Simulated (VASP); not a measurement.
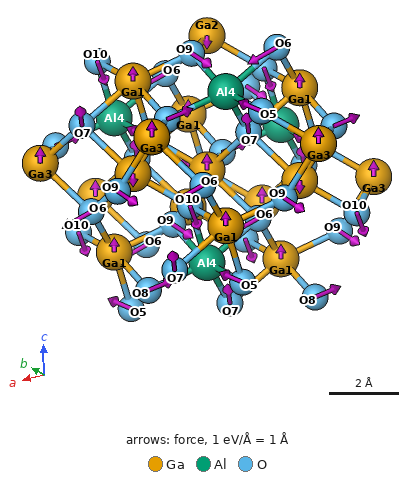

Starting geometry of crystalline AlGa₃O₆ (a generated structure, set up in R3) with the computed forces as purple arrows. The picture is a ball-and-stick view of the atoms within 5.0 Å of the atom that moves most (axes of the conventional cell (3 times the calculation's cell)), seen from a free direction. Lengths and directions refer to the drawn axes.

The run lets cell and atoms move.

Computed with VASP 6.6.1, Kohn-Sham DFT of a periodic cell, LDA, VASP PAW LDA potentials, recommended.

The input:
```
SYSTEM = AlGa3O6
PREC = Accurate
ENCUT = 300
EDIFF = 1E-7
ISMEAR = 0
SIGMA = 0.02
LREAL = .FALSE.
LASPH = .TRUE.
NELM = 100
ALGO = Normal
ISIF = 3
LWAVE = .FALSE.
LCHARG = .FALSE.
GGA = CA
IBRION = 2
NSW = 60
EDIFFG = -0.01
KPAR = 4
```

Launched with:
```bash
cat potpaw_LDA.64/Ga_d/POTCAR potpaw_LDA.64/Al/POTCAR potpaw_LDA.64/O/POTCAR > POTCAR
mpirun -np 4 vasp_std > vasp.out
```

Q: What follows when this structure is relaxed?

A: It isn't relaxed: the largest force vector, on O atoms, is 1.04 eV/Å. The atoms end up moving mostly along the starting forces (cosine between the two patterns 0.85). The largest move relative to the cell is that of Ga3, 0.10 Å along +c. Largest moves by element: Ga 0.10 Å, O 0.07 Å, Al 0.02 Å. The drawn cell changes as follows: a = b 4.932 → 4.745 Å (−3.8 %), c 13.462 → 12.711 Å (−5.6 %); the volume changes by −12.6 %. Among the contacts that change: Al4–O10 2.042 → 1.877 Å, Al4–O5 1.923 → 1.795 Å, Ga1–O10 1.923 → 1.845 Å, Ga2–O10 1.923 → 1.847 Å. Bond angles that change, for instance: O5–Ga3–O6 164.2° → 157.1°, Ga1–O8–Ga3 132.2° → 126.6°, O6–Ga3–O9 79.6° → 74.6°. The space group stays R3 (No. 146). After 16 geometry steps the energy has fallen by 2.382 eV per cell of the calculation. Largest force component: 0.89 eV/Å at the start, 0.0059 eV/Å at the end. The pressure goes from −52.70 to 0.02 GPa. At step 1 the optimiser overshot: the energy rose above the start, and later steps came back. The volume changes by over a tenth within one run on a fixed set of plane waves, so the end point should be relaxed again from the new cell.

Time and hardware: the LDA cell relaxation behind this (10 atoms in its input) took 67 s (wall time) on 4 MPI ranks of Intel Xeon Platinum 8259CL (Skylake/Cascade Lake). The host was shared with other jobs.

Checking the settings:

There is a fault in the input of the VASP run above. ENCUT = 300 eV lies below the default cutoff (ENMAX) of the O potential. An incomplete basis shows most in the stress, where it acts as a false pressure (Pulay stress), and so also in a relaxed cell. The usual choice for stresses is about 1.3 times the largest ENMAX.

So the calculation was run again with this line in the INCAR, and nothing else changed:

```
ENCUT = 520
```

|  | first run | second run |
| --- | --- | --- |
| relaxed volume per atom (Å³) | 8.26 | 9.20 |
| relaxed length of the first cell vector (Å) | 4.745 | 4.908 |
| relaxed length of the third cell vector (Å) | 5.046 | 5.240 |
| gap on the k mesh (eV) | 4.83 | 3.68 |

With the change the gap falls by 1.15 eV and the relaxed volume per atom grows by 0.94 Å³ (11 %). As far as this setting goes, the second run's values are the better ones. The other settings and the input cell are as before, and weren't tested. The table's cell vectors are those of the input file, which needn't be the axes named or drawn above.

Both runs used VASP 6.6.1, the later one in a build with local bug fixes that don't change this comparison. The second took 221 s on one core of an Intel Xeon Platinum 8259CL, on a shared host.
